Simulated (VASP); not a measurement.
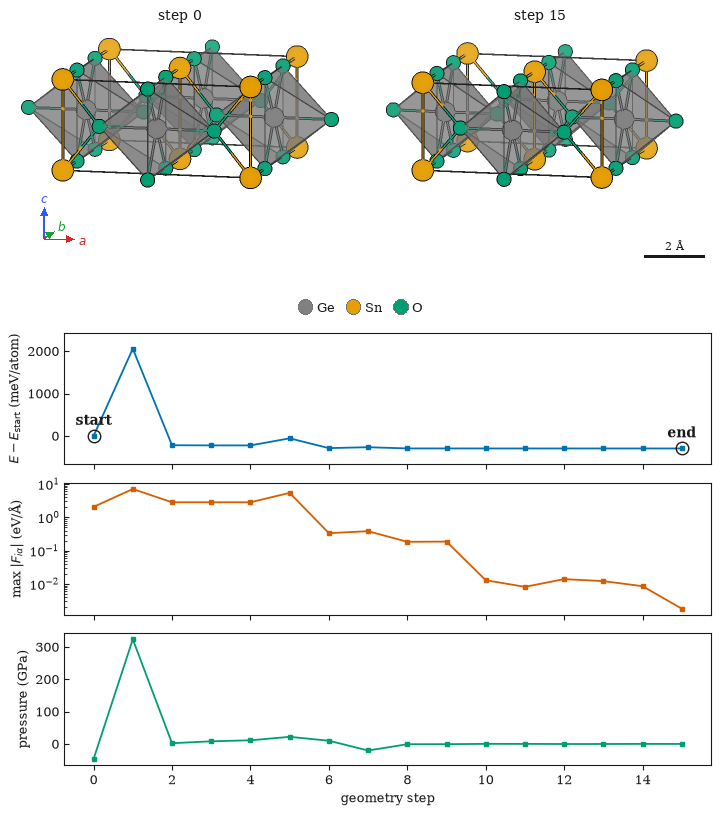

First and last geometry of a relaxation of solid SnGeO4 (a generated structure, set up in Cmmm), with the history of the run. A polyhedral model of the conventional cell (2 times the calculation's cell), seen slightly off an axis. Lengths and directions refer to the drawn axes.

The run lets cell and atoms move.

These are results of Kohn-Sham DFT of a periodic cell, LDA, VASP PAW LDA potentials, recommended in VASP 6.6.1, not measurements.

Input
```
SYSTEM = SnGeO4
  ALGO = Fast
  EDIFF = 1E-7
  EDIFFG = -0.005
  ENCUT = 300
  GGA = CA
  IBRION = 2
  ISIF = 3
  ISMEAR = 0
  KPAR = 2
  LASPH = .True.
  LCHARG = .False.
  LREAL = .False.
  LWAVE = .False.
  NELM = 80
  NSW = 60
  PREC = Accurate
  SIGMA = 0.02
```

Run as
```bash
cat potpaw_LDA.64/Ge_d/POTCAR potpaw_LDA.64/Sn_d/POTCAR potpaw_LDA.64/O/POTCAR > POTCAR
mpirun -np 2 vasp_std > vasp.out
```

Question: Did the run converge, and what did it change?

Answer: It converged. After 15 geometry steps the energy has fallen by 295 meV per atom. Largest force component: 2.1 eV/Å at the start, 0.0018 eV/Å at the end. The pressure goes from −46.48 to 0.01 GPa. The largest moves relative to the cell, 0.10 Å, are those of O atoms. Sn and Ge stay in place. The drawn cell changes as follows: a 6.456 → 6.152 Å (−4.7 %), b 6.456 → 6.207 Å (−3.9 %), c 3.073 → 2.963 Å (−3.6 %); the volume changes by −11.7 %. Among the contacts that change: Ge–O 1.975 → 1.780 Å, Ge–O 1.982 → 1.872 Å, Sn–Sn 3.073 → 2.963 Å, O–Sn 1.975 → 1.960 Å. Among the angles between lasting bonds that change: Sn–O–Sn 101.6° → 97.7°, Ge–O–Ge 101.6° → 104.7°, O–Ge–O 101.6° → 104.7°. The space group stays Cmmm (No. 65). At step 1 the optimiser overshot: the energy rose above the start, and later steps came back. The volume changes by over a tenth within one run on a fixed set of plane waves, so the end point should be relaxed again from the new cell.

Timing: the LDA cell relaxation behind this (6 atoms in its input) needed 2.8 min of wall time on 2 MPI ranks of Intel Xeon Platinum 8488C (Sapphire Rapids). The host was shared, so the time is rough.

Refining the calculation:

A setting needs another look in the VASP run above. ENCUT = 300 eV lies below the default cutoff (ENMAX) of the O potential. An incomplete basis shows most in the stress, where it acts as a false pressure (Pulay stress), and so also in a relaxed cell. The usual choice for stresses is about 1.3 times the largest ENMAX.

So the calculation was run again with this line in the INCAR, all else as before:

```
ENCUT = 520
```

|  | first run | second run |
| --- | --- | --- |
| relaxed volume per atom (Å³) | 9.43 | 10.54 |
| relaxed length of the first cell vector (Å) | 2.963 | 3.041 |
| relaxed length of the second cell vector (Å) | 4.370 | 4.560 |
| relaxed length of the third cell vector (Å) | 4.370 | 4.560 |
| gap on the k mesh (eV) | 2.59 | 1.20 |

With the change the gap falls by 1.39 eV and the relaxed volume per atom grows by 1.11 Å³ (12 %). As far as this setting goes, the second run's values are the better ones. The other settings and the input cell are as before, and weren't tested. The table's cell vectors are those of the input file, which needn't be the axes named or drawn above.

Both runs used VASP 6.6.1, the later one in a build with local bug fixes that don't change this comparison. The second took 240 s on one core of an Intel Xeon 6975P-C, on a shared host.
